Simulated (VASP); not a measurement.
**Run report: Ir$_{3}$C$_{4}$, geometry relaxation (part 2 of 2)**

Ir$_{3}$C$_{4}$ (Pm-3m, 7 atoms in the cell); Kohn-Sham DFT of a periodic cell, PBE, VASP PAW PBE potentials, recommended, no spin polarisation (VASP 6.6.1); cutoff 600 eV, 4×4×4 k-mesh, Gaussian smearing of 0.1 eV. The structure was made by swapping elements on the sites of another compound; it need not be a known phase. It belongs to a series of runs on one base structure; here: species swapped into the W3N4 type (Pm-3m, No. 221).

Geometry of the input (Å; fractional positions):
```
4.2362  0.0000  0.0000
0.0000  4.2362  0.0000
0.0000  0.0000  4.2362
Ir 0.5000  0.5000  0.0000
Ir 0.0000  0.5000  0.5000
Ir 0.5000  0.0000  0.5000
C  0.5000  0.5000  0.5000
C  0.5000  0.0000  0.0000
C  0.0000  0.5000  0.0000
C  0.0000  0.0000  0.5000
```

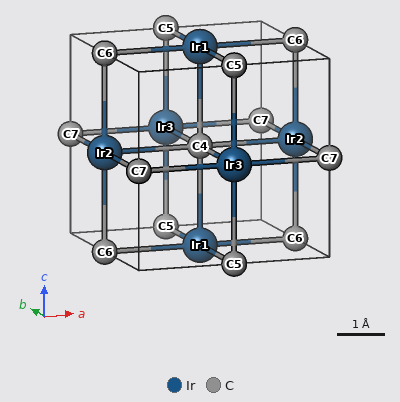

Fig. 1: The geometry at step 1, counting from 0 (ball-and-stick view of the cell of the calculation, seen slightly off an axis; atoms are numbered from 1 in the order of the input).

### Parts of OUTCAR, continued
```
  energy without entropy =      -51.84429587  energy(sigma->0) =      -51.86338486

------------------------ aborting loop because EDIFF is reached ----------------------------------------

  FORCE on cell =-STRESS in cart. coord.  units (eV):
  Direction    XX          YY          ZZ          XY          YZ          ZX
  --------------------------------------------------------------------------------------
  -------------------------------------------------------------------------------------
  Total        4.6493135      4.6493135      4.6493135      0.0000000      0.0000000      0.0000000
  in kB       97.9904382     97.9904382     97.9904382      0.0000000      0.0000000      0.0000000
  external PRESSURE =      97.9904382 kB  Pullay stress =       0.0000000 kB

 VOLUME and BASIS-vectors are now :
 -----------------------------------------------------------------------------
  energy-cutoff  :      600.00
  volume of cell :       76.02
      direct lattice vectors                 reciprocal lattice vectors
     4.236155620  0.000000000  0.000000000     0.236063093  0.000000000  0.000000000
     0.000000000  4.236155620  0.000000000     0.000000000  0.236063093  0.000000000
     0.000000000  0.000000000  4.236155620     0.000000000  0.000000000  0.236063093

 POSITION                                       TOTAL-FORCE (eV/Angst)
 -----------------------------------------------------------------------------------
      2.11808      2.11808      0.00000         0.000000      0.000000      0.000000
      0.00000      2.11808      2.11808         0.000000      0.000000      0.000000
      2.11808      0.00000      2.11808         0.000000      0.000000      0.000000
      2.11808      2.11808      2.11808         0.000000      0.000000      0.000000
      2.11808      0.00000      0.00000         0.000000      0.000000      0.000000
      0.00000      2.11808      0.00000         0.000000      0.000000      0.000000
      0.00000      0.00000      2.11808         0.000000      0.000000      0.000000
 -----------------------------------------------------------------------------------
    total drift:                                0.000000      0.000000      0.000000

  FREE ENERGIE OF THE ION-ELECTRON SYSTEM (eV)
  ---------------------------------------------------
  free  energy   TOTEN  =       -51.8824738491 eV

  energy  without entropy=      -51.8442958669  energy(sigma->0) =      -51.86338486

--------------------------------------- Ionic step        2  -------------------------------------------

 number of electron      43.0000000 magnetization

------------------------ aborting loop because EDIFF is reached ----------------------------------------

  FORCE on cell =-STRESS in cart. coord.  units (eV):
  Direction    XX          YY          ZZ          XY          YZ          ZX
  --------------------------------------------------------------------------------------
  -------------------------------------------------------------------------------------
  Total       -7.6799474     -7.6799474     -7.6799474      0.0000000     -0.0000000     -0.0000000
  in kB     -147.2518556   -147.2518556   -147.2518556      0.0000000     -0.0000000     -0.0000000
  external PRESSURE =    -147.2518556 kB  Pullay stress =       0.0000000 kB

 VOLUME and BASIS-vectors are now :
 -----------------------------------------------------------------------------
  energy-cutoff  :      600.00
  volume of cell :       83.56
      direct lattice vectors                 reciprocal lattice vectors
     4.371891260  0.000000000  0.000000000     0.228733960 -0.000000000  0.000000000
     0.000000000  4.371891260  0.000000000    -0.000000000  0.228733960 -0.000000000
    -0.000000000  0.000000000  4.371891260    -0.000000000 -0.000000000  0.228733960

 POSITION                                       TOTAL-FORCE (eV/Angst)
 -----------------------------------------------------------------------------------
      2.18595      2.18595      0.00000         0.000000     -0.000000      0.000000
      0.00000      2.18595      2.18595         0.000000      0.000000      0.000000
      2.18595      0.00000      2.18595        -0.000000      0.000000      0.000000
      2.18595      2.18595      2.18595        -0.000000     -0.000000      0.000000
      2.18595      0.00000      0.00000        -0.000000     -0.000000      0.000000
      0.00000      2.18595      0.00000        -0.000000     -0.000000      0.000000
     -0.00000      0.00000      2.18595        -0.000000      0.000000      0.000000
 -----------------------------------------------------------------------------------
    total drift:                                0.000000      0.000000      0.000000

  FREE ENERGIE OF THE ION-ELECTRON SYSTEM (eV)
  ---------------------------------------------------
  free  energy   TOTEN  =       -51.7109066260 eV

  energy  without entropy=      -51.6514689941  energy(sigma->0) =      -51.68118781

--------------------------------------- Ionic step        3  -------------------------------------------

 number of electron      42.9999999 magnetization

 Free energy of the ion-electron system (eV)
  ---------------------------------------------------
  ext. energy  EPLUGINS =         0.00000000
  ---------------------------------------------------
  free energy    TOTEN  =       -51.95668180 eV

  energy without entropy =      -51.90988327  energy(sigma->0) =      -51.93328254

 E-fermi :   7.9786     XC(G=0): -12.5581

 val. band max:        7.9530054324   @ k =   0.5000   0.2500   0.0000
 cond. band min:       8.0388263834   @ k =   0.5000   0.0000   0.0000
 fundamental gap:      0.0858209510
 Fermi energy:         7.9786248045

 k-point     1 :       0.0000    0.0000    0.0000
  band No.  band energies     occupation
      1      -7.1892      2.00000
      2      -4.9923      2.00000
      3      -3.9935      2.00000
      4      -3.9935      2.00000
      5       2.3659      2.00000
      6       2.3659      2.00000
      7       2.3659      2.00000
      8       2.8085      2.00000
      9       2.8085      2.00000
     10       2.8085      2.00000
     11       5.2165      2.00000
     12       5.2165      2.00000
     13       5.2165      2.00000
     14       5.4230      2.00000
     15       5.4230      2.00000
     16       6.2684      2.00000
     17       6.3877      2.00000
     18       6.3877      2.00000
     19       6.3877      2.00000
     20       6.3899      2.00000
     21       6.3899      2.00000
     22       6.3899      2.00000
     23       7.4670      2.00000
     24       7.4670      2.00000
     25       7.4670      2.00000

 k-point     2 :       0.2500    0.0000    0.0000
  band No.  band energies     occupation
      1      -6.7300      2.00000
      2      -4.7235      2.00000
      3      -4.0962      2.00000
      4      -3.5453      2.00000
      5       1.4769      2.00000
      6       2.2245      2.00000
      7       2.2245      2.00000
      8       2.4903      2.00000
      9       2.5399      2.00000
     10       2.5399      2.00000
     11       2.8176      2.00000
     12       3.2867      2.00000
     13       4.8239      2.00000
     14       4.8239      2.00000
     15       5.0133      2.00000
     16       5.5378      2.00000
     17       6.0797      2.00000
     18       6.0797      2.00000
     19       6.9822      2.00000
     20       7.1235      2.00000
     21       7.1235      2.00000
     22       7.4686      2.00000
     23       8.0479      0.32695
     24       8.0747      0.17403
     25       8.0748      0.17400

 k-point     3 :       0.5000    0.0000    0.0000
  band No.  band energies     occupation
      1      -6.0466      2.00000
      2      -4.5505      2.00000
      3      -4.2647      2.00000
      4      -2.9256      2.00000
      5       0.7659      2.00000
      6       1.0042      2.00000
      7       1.6388      2.00000
      8       2.1735      2.00000
      9       2.1735      2.00000
     10       2.2349      2.00000
     11       2.2349      2.00000
     12       2.6356      2.00000
     13       4.5006      2.00000
     14       4.5006      2.00000
     15       4.7910      2.00000
     16       5.5692      2.00000
     17       5.9958      2.00000
     18       5.9958      2.00000
     19       6.7186      2.00000
     20       7.4703      2.00000
     21       8.0388      0.39456
     22       8.0388      0.39452
     23       8.2108      0.00103
     24       8.2108      0.00103
     25       8.3740      0.00000

 k-point     4 :       0.2500    0.2500    0.0000
  band No.  band energies     occupation
      1      -6.2656      2.00000
      2      -4.4292      2.00000
      3      -3.8942      2.00000
      4      -3.3688      2.00000
      5       0.8938      2.00000
      6       1.3330      2.00000
      7       1.8367      2.00000
      8       1.9829      2.00000
      9       2.4151      2.00000
     10       2.6057      2.00000
     11       2.6631      2.00000
     12       2.9472      2.00000
     13       3.2387      2.00000
     14       4.0385      2.00000
     15       4.1415      2.00000
     16       5.4971      2.00000
     17       5.8143      2.00000
     18       5.8555      2.00000
     19       7.2246      2.00000
     20       7.4102      2.00000
     21       7.9256      1.54688
     22       7.9466      1.34935
     23       8.0859      0.12925
     24       8.3352      0.00000
     25       8.7693      0.00000

 k-point     5 :       0.5000    0.2500    0.0000
  band No.  band energies     occupation
      1      -5.5572      2.00000
      2      -4.2097      2.00000
      3      -3.9665      2.00000
      4      -2.8140      2.00000
      5       0.2508      2.00000
      6       0.4308      2.00000
      7       1.2005      2.00000
      8       1.7987      2.00000
      9       1.8137      2.00000
     10       1.8818      2.00000
     11       2.2786      2.00000
     12       2.8880      2.00000
     13       3.0128      2.00000
     14       3.5265      2.00000
     15       3.6008      2.00000
     16       5.5738      2.00000
     17       5.7363      2.00000
     18       6.5871      2.00000
     19       6.8856      2.00000
     20       7.8677      1.88316
     21       7.9530      1.28288
     22       8.2518      0.00011
     23       8.6670      0.00000
     24       8.7836      0.00000
     25       9.0481      0.00000

 [... the levels of 4 k-points are left out ...]

 k-point    10 :       0.5000    0.5000    0.5000
  band No.  band energies     occupation
      1      -3.5284      2.00000
      2      -2.3499      2.00000
      3      -2.3499      2.00000
      4      -2.3499      2.00000
      5      -1.3257      2.00000
      6      -1.3257      2.00000
      7      -1.3257      2.00000
      8       0.3533      2.00000
      9       1.0116      2.00000
     10       1.0116      2.00000
     11       1.0116      2.00000
     12       1.4444      2.00000
     13       1.4444      2.00000
     14       1.4444      2.00000
     15       5.0651      2.00000
     16       5.0651      2.00000
     17       6.6235      2.00000
     18       6.6235      2.00000
     19       6.6235      2.00000
     20       7.8816      1.82985
     21       7.8816      1.82985
     22       7.8816      1.82984
     23       9.6133      0.00000
     24      10.4656      0.00000
     25      10.4656      0.00000

------------------------ aborting loop because EDIFF is reached ----------------------------------------

  FORCE on cell =-STRESS in cart. coord.  units (eV):
  Direction    XX          YY          ZZ          XY          YZ          ZX
  --------------------------------------------------------------------------------------
  -------------------------------------------------------------------------------------
  Total       -0.0867922     -0.0867922     -0.0867922     -0.0000000     -0.0000000      0.0000000
  in kB       -1.7695156     -1.7695156     -1.7695156     -0.0000000     -0.0000000      0.0000000
  external PRESSURE =      -1.7695156 kB  Pullay stress =       0.0000000 kB

 VOLUME and BASIS-vectors are now :
 -----------------------------------------------------------------------------
  energy-cutoff  :      600.00
  volume of cell :       78.58
      direct lattice vectors                 reciprocal lattice vectors
     4.283305392  0.000000000  0.000000000     0.233464558 -0.000000000  0.000000000
     0.000000000  4.283305392  0.000000000    -0.000000000  0.233464558 -0.000000000
    -0.000000000  0.000000000  4.283305392    -0.000000000 -0.000000000  0.233464558

 POSITION                                       TOTAL-FORCE (eV/Angst)
 -----------------------------------------------------------------------------------
      2.14165      2.14165      0.00000         0.000000     -0.000000      0.000000
      0.00000      2.14165      2.14165         0.000000      0.000000      0.000000
      2.14165      0.00000      2.14165        -0.000000      0.000000      0.000000
      2.14165      2.14165      2.14165        -0.000000      0.000000      0.000000
      2.14165      0.00000      0.00000        -0.000000     -0.000000      0.000000
      0.00000      2.14165      0.00000        -0.000000     -0.000000      0.000000
     -0.00000      0.00000      2.14165        -0.000000      0.000000      0.000000
 -----------------------------------------------------------------------------------
    total drift:                                0.000000      0.000000      0.000000

  FREE ENERGIE OF THE ION-ELECTRON SYSTEM (eV)
  ---------------------------------------------------
  free  energy   TOTEN  =       -51.9566818024 eV

  energy  without entropy=      -51.9098832739  energy(sigma->0) =      -51.93328254

 reached required accuracy - stopping structural energy minimisation
```

### CONTCAR
```
Ir3C4
   1.00000000000000
     4.2833053915486339    0.0000000000000000    0.0000000000000000
     0.0000000000000000    4.2833053915486339    0.0000000000000000
    -0.0000000000000000    0.0000000000000000    4.2833053915486339
  Ir              C
     3     4
Direct
     0.5000000000000000    0.5000000000000000    0.0000000000000000
     0.0000000000000000    0.5000000000000000    0.5000000000000000
     0.5000000000000000    0.0000000000000000    0.5000000000000000
     0.5000000000000000    0.5000000000000000    0.5000000000000000
     0.5000000000000000    0.0000000000000000    0.0000000000000000
     0.0000000000000000    0.5000000000000000    0.0000000000000000
     0.0000000000000000    0.0000000000000000    0.5000000000000000

  0.00000000E+00  0.00000000E+00  0.00000000E+00
  0.00000000E+00  0.00000000E+00  0.00000000E+00
  0.00000000E+00  0.00000000E+00  0.00000000E+00
  0.00000000E+00  0.00000000E+00  0.00000000E+00
  0.00000000E+00  0.00000000E+00  0.00000000E+00
  0.00000000E+00  0.00000000E+00  0.00000000E+00
  0.00000000E+00  0.00000000E+00  0.00000000E+00
```

### Trajectory as extended XYZ (Å, eV, eV/Å), 3 frames, from step=0 to step=2
```
7
Lattice="4.2362 0.0000 0.0000 0.0000 4.2362 0.0000 0.0000 0.0000 4.2362" Properties=species:S:1:pos:R:3:forces:R:3 step=0 energy=-51.88247
Ir    2.1181    2.1181    0.0000    0.0000   0.0000   0.0000
Ir    0.0000    2.1181    2.1181    0.0000   0.0000   0.0000
Ir    2.1181    0.0000    2.1181    0.0000   0.0000   0.0000
C     2.1181    2.1181    2.1181    0.0000   0.0000   0.0000
C     2.1181    0.0000    0.0000    0.0000   0.0000   0.0000
C     0.0000    2.1181    0.0000    0.0000   0.0000   0.0000
C     0.0000    0.0000    2.1181    0.0000   0.0000   0.0000
7
Lattice="4.3719 0.0000 0.0000 0.0000 4.3719 0.0000 -0.0000 0.0000 4.3719" Properties=species:S:1:pos:R:3:forces:R:3 step=1 energy=-51.71091
Ir    2.1859    2.1859    0.0000    0.0000   0.0000   0.0000
Ir    0.0000    2.1859    2.1859    0.0000   0.0000   0.0000
Ir    2.1859    0.0000    2.1859    0.0000   0.0000   0.0000
C     2.1859    2.1859    2.1859    0.0000   0.0000   0.0000
C     2.1859    0.0000    0.0000    0.0000   0.0000   0.0000
C     0.0000    2.1859    0.0000    0.0000   0.0000   0.0000
C     0.0000    0.0000    2.1859    0.0000   0.0000   0.0000
7
Lattice="4.2833 0.0000 0.0000 0.0000 4.2833 0.0000 -0.0000 0.0000 4.2833" Properties=species:S:1:pos:R:3:forces:R:3 step=2 energy=-51.95668
Ir    2.1417    2.1417    0.0000    0.0000   0.0000   0.0000
Ir    0.0000    2.1417    2.1417    0.0000   0.0000   0.0000
Ir    2.1417    0.0000    2.1417    0.0000   0.0000   0.0000
C     2.1417    2.1417    2.1417    0.0000   0.0000   0.0000
C     2.1417    0.0000    0.0000    0.0000   0.0000   0.0000
C     0.0000    2.1417    0.0000    0.0000   0.0000   0.0000
C     0.0000    0.0000    2.1417    0.0000   0.0000   0.0000
```

### Summary

| quantity | value |
| --- | --- |
| outcome | converged |
| space group (tolerance 0.01 Å) | Pm-3m (221) |
| electrons treated | 43 |
| free energy | −51.9567 eV |
| Fermi energy | 7.979 eV |
| gap on the k-point mesh | none (metallic) |
| pressure | −0.18 GPa |
| final volume | 78.58 Å³ |
| largest force (length of the vector) at the end | under 0.001 eV/Å |
| final cell | a = 4.283 Å, b = 4.283 Å, c = 4.283 Å, α = 90.00°, β = 90.00°, γ = 90.00° |
| wall time | 55 s |
| peak memory | 0.19 GiB |

Spin–orbit coupling is left out, which matters for Ir.

Hardware used: one MPI rank of AMD EPYC 9R45 (Zen 5). The host was shared with other jobs.

A closer look at the VASP input:

The output of the VASP run above holds a warning:

```
Your highest band is occupied at some k-points! Unless you are
performing a calculation for an insulator or semiconductor, without
unoccupied bands, you have included TOO FEW BANDS!! Please increase
the parameter NBANDS in file INCAR to ensure that the highest band
is unoccupied at all k-points. It is always recommended to include
a few unoccupied bands to accelerate the convergence of
molecular-dynamics runs (even for insulators or semiconductors),
since the presence of unoccupied bands improves wavefunction
prediction and helps to suppress 'band-crossings'.
```

With 25 bands the highest one wasn't always empty. A run without an empty band can't tell whether further states should be occupied, and if they should, its results are off.

The run was repeated with this line in the INCAR, and nothing else changed:

```
NBANDS = 35
```

The warning no longer appears.

|  | first run | second run |
| --- | --- | --- |
| energy per atom, σ → 0 (eV) | -7.4190 | -7.4190 |
| relaxed volume per atom (Å³) | 11.23 | 11.23 |
| relaxed length of the first cell vector (Å) | 4.283 | 4.283 |

Here the values hardly move, which could only be known by checking.

Both runs used VASP 6.6.1, the later one in a build with local bug fixes. The second took 90 s on one core of an Intel Xeon Platinum 8375C, on a shared host.

The run was started with:

```sh
cat potpaw_PBE.64/Ir/POTCAR potpaw_PBE.64/C/POTCAR > POTCAR
mpirun -np 1 vasp_std > vasp.out
```
